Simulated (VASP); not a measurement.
Geometry relaxation of MgO (part 2 of 2)

MgO (Fm-3m, 2 atoms in the cell); Kohn-Sham DFT of a periodic cell, LDA, VASP PAW LDA potentials, recommended, no spin polarisation (VASP 6.6.1); cutoff 350 eV, 6×6×6 k-mesh, Gaussian smearing of 0.02 eV. The structure derives from an entry of the Crystallography Open Database.

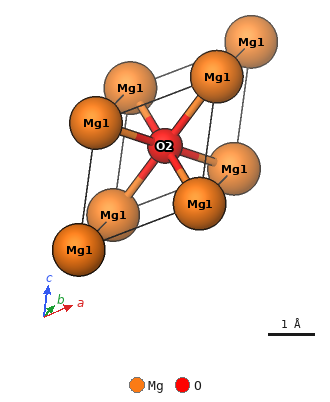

Figure 1. The geometry at step 3, counting from 0 (ball-and-stick view of the cell of the calculation, seen slightly off an axis; atoms are numbered from 1 in the order of the input).

Parts of OUTCAR, continued:
```
 POSITION                                       TOTAL-FORCE (eV/Angst)
 -----------------------------------------------------------------------------------
      0.00000      0.00000      0.00000        -0.000000     -0.000000      0.000000
      2.03907      2.03907      2.03907         0.000000      0.000000     -0.000000
 -----------------------------------------------------------------------------------
    total drift:                               -0.000000     -0.000000     -0.000000

  FREE ENERGIE OF THE ION-ELECTRON SYSTEM (eV)
  ---------------------------------------------------
  free  energy   TOTEN  =       -13.4848252954 eV

  energy  without entropy=      -13.4848252954  energy(sigma->0) =      -13.48482530

--------------------------------------- Ionic step        2  -------------------------------------------

 number of electron       8.0000013 magnetization

------------------------ aborting loop because EDIFF is reached ----------------------------------------

  FORCE on cell =-STRESS in cart. coord.  units (eV):
  Direction    XX          YY          ZZ          XY          YZ          ZX
  --------------------------------------------------------------------------------------
  -------------------------------------------------------------------------------------
  Total        0.9290266      0.9290266      0.9290266     -0.0000000      0.0000000     -0.0000000
  in kB       92.5524908     92.5524908     92.5524908     -0.0000000      0.0000000     -0.0000000
  external PRESSURE =      92.5524908 kB  Pullay stress =       0.0000000 kB

 VOLUME and BASIS-vectors are now :
 -----------------------------------------------------------------------------
  energy-cutoff  :      350.00
  volume of cell :       16.08
      direct lattice vectors                 reciprocal lattice vectors
     0.000000000  2.003427074  2.003427074    -0.249572349  0.249572349  0.249572349
     2.003427074 -0.000000000  2.003427074     0.249572349 -0.249572349  0.249572349
     2.003427074  2.003427074 -0.000000000     0.249572349  0.249572349 -0.249572349

 POSITION                                       TOTAL-FORCE (eV/Angst)
 -----------------------------------------------------------------------------------
      2.00343      2.00343     -0.00000        -0.000000     -0.000000      0.000000
      2.00343      2.00343      2.00343         0.000000      0.000000     -0.000000
 -----------------------------------------------------------------------------------
    total drift:                               -0.000000     -0.000000     -0.000000

  FREE ENERGIE OF THE ION-ELECTRON SYSTEM (eV)
  ---------------------------------------------------
  free  energy   TOTEN  =       -13.4797367496 eV

  energy  without entropy=      -13.4797367496  energy(sigma->0) =      -13.47973675

--------------------------------------- Ionic step        3  -------------------------------------------

 number of electron       8.0000008 magnetization

------------------------ aborting loop because EDIFF is reached ----------------------------------------

  FORCE on cell =-STRESS in cart. coord.  units (eV):
  Direction    XX          YY          ZZ          XY          YZ          ZX
  --------------------------------------------------------------------------------------
  -------------------------------------------------------------------------------------
  Total       -0.0047237     -0.0047237     -0.0047237     -0.0000000     -0.0000000     -0.0000000
  in kB       -0.4568709     -0.4568709     -0.4568709     -0.0000000     -0.0000000     -0.0000000
  external PRESSURE =      -0.4568709 kB  Pullay stress =       0.0000000 kB

 VOLUME and BASIS-vectors are now :
 -----------------------------------------------------------------------------
  energy-cutoff  :      350.00
  volume of cell :       16.57
      direct lattice vectors                 reciprocal lattice vectors
     0.000000000  2.023286724  2.023286724    -0.247122661  0.247122661  0.247122661
     2.023286724 -0.000000000  2.023286724     0.247122661 -0.247122661  0.247122661
     2.023286724  2.023286724 -0.000000000     0.247122661  0.247122661 -0.247122661

 POSITION                                       TOTAL-FORCE (eV/Angst)
 -----------------------------------------------------------------------------------
      0.00000      0.00000      0.00000         0.000000     -0.000000     -0.000000
      2.02329      2.02329      2.02329        -0.000000      0.000000      0.000000
 -----------------------------------------------------------------------------------
    total drift:                               -0.000000     -0.000000     -0.000000

  FREE ENERGIE OF THE ION-ELECTRON SYSTEM (eV)
  ---------------------------------------------------
  free  energy   TOTEN  =       -13.4933687901 eV

  energy  without entropy=      -13.4933687901  energy(sigma->0) =      -13.49336879

--------------------------------------- Ionic step        4  -------------------------------------------

 number of electron       8.0000008 magnetization

------------------------ aborting loop because EDIFF is reached ----------------------------------------

  FORCE on cell =-STRESS in cart. coord.  units (eV):
  Direction    XX          YY          ZZ          XY          YZ          ZX
  --------------------------------------------------------------------------------------
  -------------------------------------------------------------------------------------
  Total        0.0082598      0.0082598      0.0082598     -0.0000000      0.0000000      0.0000000
  in kB        0.7992517      0.7992517      0.7992517     -0.0000000      0.0000000      0.0000000
  external PRESSURE =       0.7992517 kB  Pullay stress =       0.0000000 kB

 VOLUME and BASIS-vectors are now :
 -----------------------------------------------------------------------------
  energy-cutoff  :      350.00
  volume of cell :       16.56
      direct lattice vectors                 reciprocal lattice vectors
     0.000000000  2.022971059  2.022971059    -0.247161223  0.247161223  0.247161223
     2.022971059 -0.000000000  2.022971059     0.247161223 -0.247161223  0.247161223
     2.022971059  2.022971059 -0.000000000     0.247161223  0.247161223 -0.247161223

 POSITION                                       TOTAL-FORCE (eV/Angst)
 -----------------------------------------------------------------------------------
      2.02297      2.02297     -0.00000        -0.000000      0.000000      0.000000
      2.02297      2.02297      2.02297         0.000000     -0.000000     -0.000000
 -----------------------------------------------------------------------------------
    total drift:                               -0.000000     -0.000000     -0.000000

  FREE ENERGIE OF THE ION-ELECTRON SYSTEM (eV)
  ---------------------------------------------------
  free  energy   TOTEN  =       -13.4933674239 eV

  energy  without entropy=      -13.4933674239  energy(sigma->0) =      -13.49336742

--------------------------------------- Ionic step        5  -------------------------------------------

 number of electron       8.0000008 magnetization

------------------------ aborting loop because EDIFF is reached ----------------------------------------

  FORCE on cell =-STRESS in cart. coord.  units (eV):
  Direction    XX          YY          ZZ          XY          YZ          ZX
  --------------------------------------------------------------------------------------
  -------------------------------------------------------------------------------------
  Total       -0.0064287     -0.0064287     -0.0064287      0.0000000      0.0000000     -0.0000000
  in kB       -0.6217352     -0.6217352     -0.6217352      0.0000000      0.0000000     -0.0000000
  external PRESSURE =      -0.6217352 kB  Pullay stress =       0.0000000 kB

 VOLUME and BASIS-vectors are now :
 -----------------------------------------------------------------------------
  energy-cutoff  :      350.00
  volume of cell :       16.57
      direct lattice vectors                 reciprocal lattice vectors
    -0.000000000  2.023329911  2.023329911    -0.247117387  0.247117387  0.247117387
     2.023329911 -0.000000000  2.023329911     0.247117387 -0.247117387  0.247117387
     2.023329911  2.023329911  0.000000000     0.247117387  0.247117387 -0.247117387

 POSITION                                       TOTAL-FORCE (eV/Angst)
 -----------------------------------------------------------------------------------
      0.00000      0.00000      0.00000        -0.000000     -0.000000      0.000000
      2.02333      2.02333      2.02333         0.000000      0.000000     -0.000000
 -----------------------------------------------------------------------------------
    total drift:                               -0.000000     -0.000000     -0.000000

  FREE ENERGIE OF THE ION-ELECTRON SYSTEM (eV)
  ---------------------------------------------------
  free  energy   TOTEN  =       -13.4933684207 eV

  energy  without entropy=      -13.4933684207  energy(sigma->0) =      -13.49336842

--------------------------------------- Ionic step        6  -------------------------------------------

 number of electron       8.0000008 magnetization

 Free energy of the ion-electron system (eV)
  ---------------------------------------------------
  ext. energy  EPLUGINS =         0.00000000
  ---------------------------------------------------
  free energy    TOTEN  =       -13.49336908 eV

  energy without entropy =      -13.49336908  energy(sigma->0) =      -13.49336908

 E-fermi :   3.9289     XC(G=0): -12.1843

 val. band max:        3.8235350322   @ k =   0.0000   0.0000   0.0000
 cond. band min:       9.7527295952   @ k =   0.0000   0.0000   0.0000
 fundamental gap:      5.9291945630
 Fermi energy:         3.9288886215

 k-point     1 :       0.0000    0.0000    0.0000
  band No.  band energies     occupation
      1     -13.8575      2.00000
      2       3.8235      2.00000
      3       3.8235      2.00000
      4       3.8235      2.00000
      5       9.7527      0.00000
      6      20.0397      0.00000
      7      20.0397      0.00000
      8      20.0397      0.00000

 k-point     2 :       0.1667    0.0000    0.0000
  band No.  band energies     occupation
      1     -13.4992      2.00000
      2       2.2033      2.00000
      3       3.6012      2.00000
      4       3.6012      2.00000
      5      11.1315      0.00000
      6      17.7271      0.00000
      7      20.7478      0.00000
      8      20.7478      0.00000

 k-point     3 :       0.3333    0.0000    0.0000
  band No.  band energies     occupation
      1     -12.6689      2.00000
      2      -0.2875      2.00000
      3       3.1944      2.00000
      4       3.1944      2.00000
      5      12.3531      0.00000
      6      17.0710      0.00000
      7      21.2927      0.00000
      8      21.2927      0.00000

 k-point     4 :       0.5000    0.0000    0.0000
  band No.  band energies     occupation
      1     -12.1676      2.00000
      2      -1.4260      2.00000
      3       3.0270      2.00000
      4       3.0270      2.00000
      5      12.3637      0.00000
      6      17.7256      0.00000
      7      21.1251      0.00000
      8      21.1251      0.00000

 k-point     5 :       0.1667    0.1667    0.0000
  band No.  band energies     occupation
      1     -13.3868      2.00000
      2       2.1207      2.00000
      3       3.3782      2.00000
      4       3.3782      2.00000
      5      11.6479      0.00000
      6      16.7277      0.00000
      7      21.2371      0.00000
      8      21.2371      0.00000

 [... the levels of 10 k-points are left out ...]

 k-point    16 :      -0.3333    0.5000    0.1667
  band No.  band energies     occupation
      1     -11.8000      2.00000
      2      -0.2569      2.00000
      3       1.2294      2.00000
      4       1.9004      2.00000
      5      14.6867      0.00000
      6      16.4722      0.00000
      7      17.2915      0.00000
      8      21.8126      0.00000

------------------------ aborting loop because EDIFF is reached ----------------------------------------

  FORCE on cell =-STRESS in cart. coord.  units (eV):
  Direction    XX          YY          ZZ          XY          YZ          ZX
  --------------------------------------------------------------------------------------
  -------------------------------------------------------------------------------------
  Total        0.0001263      0.0001263      0.0001263      0.0000000      0.0000000      0.0000000
  in kB        0.0122209      0.0122209      0.0122209      0.0000000      0.0000000      0.0000000
  external PRESSURE =       0.0122209 kB  Pullay stress =       0.0000000 kB

 VOLUME and BASIS-vectors are now :
 -----------------------------------------------------------------------------
  energy-cutoff  :      350.00
  volume of cell :       16.56
      direct lattice vectors                 reciprocal lattice vectors
    -0.000000000  2.023204730  2.023204730    -0.247132677  0.247132677  0.247132677
     2.023204730 -0.000000000  2.023204730     0.247132677 -0.247132677  0.247132677
     2.023204730  2.023204730  0.000000000     0.247132677  0.247132677 -0.247132677

 POSITION                                       TOTAL-FORCE (eV/Angst)
 -----------------------------------------------------------------------------------
      0.00000      0.00000      0.00000         0.000000     -0.000000      0.000000
      2.02320      2.02320      2.02320        -0.000000      0.000000     -0.000000
 -----------------------------------------------------------------------------------
    total drift:                               -0.000000     -0.000000     -0.000000

  FREE ENERGIE OF THE ION-ELECTRON SYSTEM (eV)
  ---------------------------------------------------
  free  energy   TOTEN  =       -13.4933690792 eV

  energy  without entropy=      -13.4933690792  energy(sigma->0) =      -13.49336908

 reached required accuracy - stopping structural energy minimisation
```

CONTCAR:
```
MgO
   1.00000000000000
    -0.0000000000000000    2.0232047296427189    2.0232047296427189
     2.0232047296427189   -0.0000000000000000    2.0232047296427189
     2.0232047296427189    2.0232047296427189    0.0000000000000000
  Mg              O
     1     1
Direct
     0.0000000000000000    0.0000000000000000    0.0000000000000000
     0.5000000000000000    0.5000000000000000    0.5000000000000000

  0.00000000E+00  0.00000000E+00  0.00000000E+00
  0.00000000E+00  0.00000000E+00  0.00000000E+00
```

Trajectory as extended XYZ (Å, eV, eV/Å), 6 frames, from step=0 to step=5:
```
2
Lattice="0.0000 2.0391 2.0391 2.0391 0.0000 2.0391 2.0391 2.0391 0.0000" Properties=species:S:1:pos:R:3:forces:R:3 step=0 energy=-13.48483
Mg    0.0000    0.0000    0.0000    0.0000   0.0000   0.0000
O     2.0391    2.0391    2.0391    0.0000   0.0000   0.0000
2
Lattice="0.0000 2.0034 2.0034 2.0034 -0.0000 2.0034 2.0034 2.0034 -0.0000" Properties=species:S:1:pos:R:3:forces:R:3 step=1 energy=-13.47974
Mg    2.0034    2.0034    0.0000    0.0000   0.0000   0.0000
O     2.0034    2.0034    2.0034    0.0000   0.0000   0.0000
2
Lattice="0.0000 2.0233 2.0233 2.0233 -0.0000 2.0233 2.0233 2.0233 -0.0000" Properties=species:S:1:pos:R:3:forces:R:3 step=2 energy=-13.49337
Mg    0.0000    0.0000    0.0000    0.0000   0.0000   0.0000
O     2.0233    2.0233    2.0233    0.0000   0.0000   0.0000
2
Lattice="0.0000 2.0230 2.0230 2.0230 -0.0000 2.0230 2.0230 2.0230 -0.0000" Properties=species:S:1:pos:R:3:forces:R:3 step=3 energy=-13.49337
Mg    2.0230    2.0230    0.0000    0.0000   0.0000   0.0000
O     2.0230    2.0230    2.0230    0.0000   0.0000   0.0000
2
Lattice="-0.0000 2.0233 2.0233 2.0233 -0.0000 2.0233 2.0233 2.0233 0.0000" Properties=species:S:1:pos:R:3:forces:R:3 step=4 energy=-13.49337
Mg    0.0000    0.0000    0.0000    0.0000   0.0000   0.0000
O     2.0233    2.0233    2.0233    0.0000   0.0000   0.0000
2
Lattice="-0.0000 2.0232 2.0232 2.0232 -0.0000 2.0232 2.0232 2.0232 0.0000" Properties=species:S:1:pos:R:3:forces:R:3 step=5 energy=-13.49337
Mg    0.0000    0.0000    0.0000    0.0000   0.0000   0.0000
O     2.0232    2.0232    2.0232    0.0000   0.0000   0.0000
```

The run was set up as follows.

INCAR:
```
SYSTEM = MgO
ALGO = Fast ; EDIFF = 1E-7
EDIFFG = -0.002 ; ENCUT = 350
IBRION = 2 ; ISIF = 3
ISMEAR = 0 ; LASPH = .True.
LCHARG = .False. ; LREAL = .False.
LWAVE = .False. ; NELM = 60
NSW = 80 ; PREC = Accurate
SIGMA = 0.02
```

KPOINTS:
```
k-points
0
Gamma
  6 6 6
  0 0 0
```

POSCAR:
```
MgO                                     
1.0
    0.0000000000      2.0390699617      2.0390699617
    2.0390699617      0.0000000000      2.0390699617
    2.0390699617      2.0390699617     -0.0000000000
  Mg              O             
     1     1
Direct
     0.0000000000000000    1.0000000000000000    0.0000000000000000
     0.5000000000000000    0.5000000000000000    0.5000000000000000
```

Launched with:
```bash
cat potpaw_LDA.64/Mg/POTCAR potpaw_LDA.64/O/POTCAR > POTCAR
mpirun -np 1 vasp_std > vasp.out
```

Results in brief:

- outcome: converged
- space group (tolerance 0.01 Å): Fm-3m (225)
- electrons treated: 8
- free energy: −13.4934 eV
- Fermi energy: 3.929 eV
- gap on the k-point mesh: 5.93 eV
- pressure: 0.00 GPa
- final volume: 16.56 Å³
- largest force (length of the vector) at the end: under 0.001 eV/Å
- final cell: a = 2.861 Å, b = 2.861 Å, c = 2.861 Å, α = 60.00°, β = 60.00°, γ = 60.00°
- hardware: 1 thread of Intel Xeon (Sapphire Rapids), 64 GiB of memory available, shared host
- wall time: 4.5 s
- peak memory: 0.12 GiB

Follow-up:

There is a fault in the input of the VASP run above. ENCUT = 350 eV lies below the default cutoff (ENMAX) of the O potential. An incomplete basis shows most in the stress, where it acts as a false pressure (Pulay stress), and so also in a relaxed cell. The usual choice for stresses is about 1.3 times the largest ENMAX.

So the calculation was run again with this line in the INCAR, all else as before:

```
ENCUT = 520
```

|  | first run | second run |
| --- | --- | --- |
| relaxed volume per atom (Å³) | 8.28 | 8.91 |
| relaxed length of the first cell vector (Å) | 2.861 | 2.931 |
| gap on the k mesh (eV) | 5.93 | 5.14 |

With the change the gap falls by 0.79 eV and the relaxed volume per atom grows by 0.63 Å³ (7.6 %). As far as this setting goes, the second run's values are the better ones. The other settings and the input cell are as before, and weren't tested.

Both runs used VASP 6.6.1, the later one in a build with local bug fixes that don't change this comparison. The second took 5.8 s on one core of an Intel Xeon Platinum 8259CL, on a shared host.
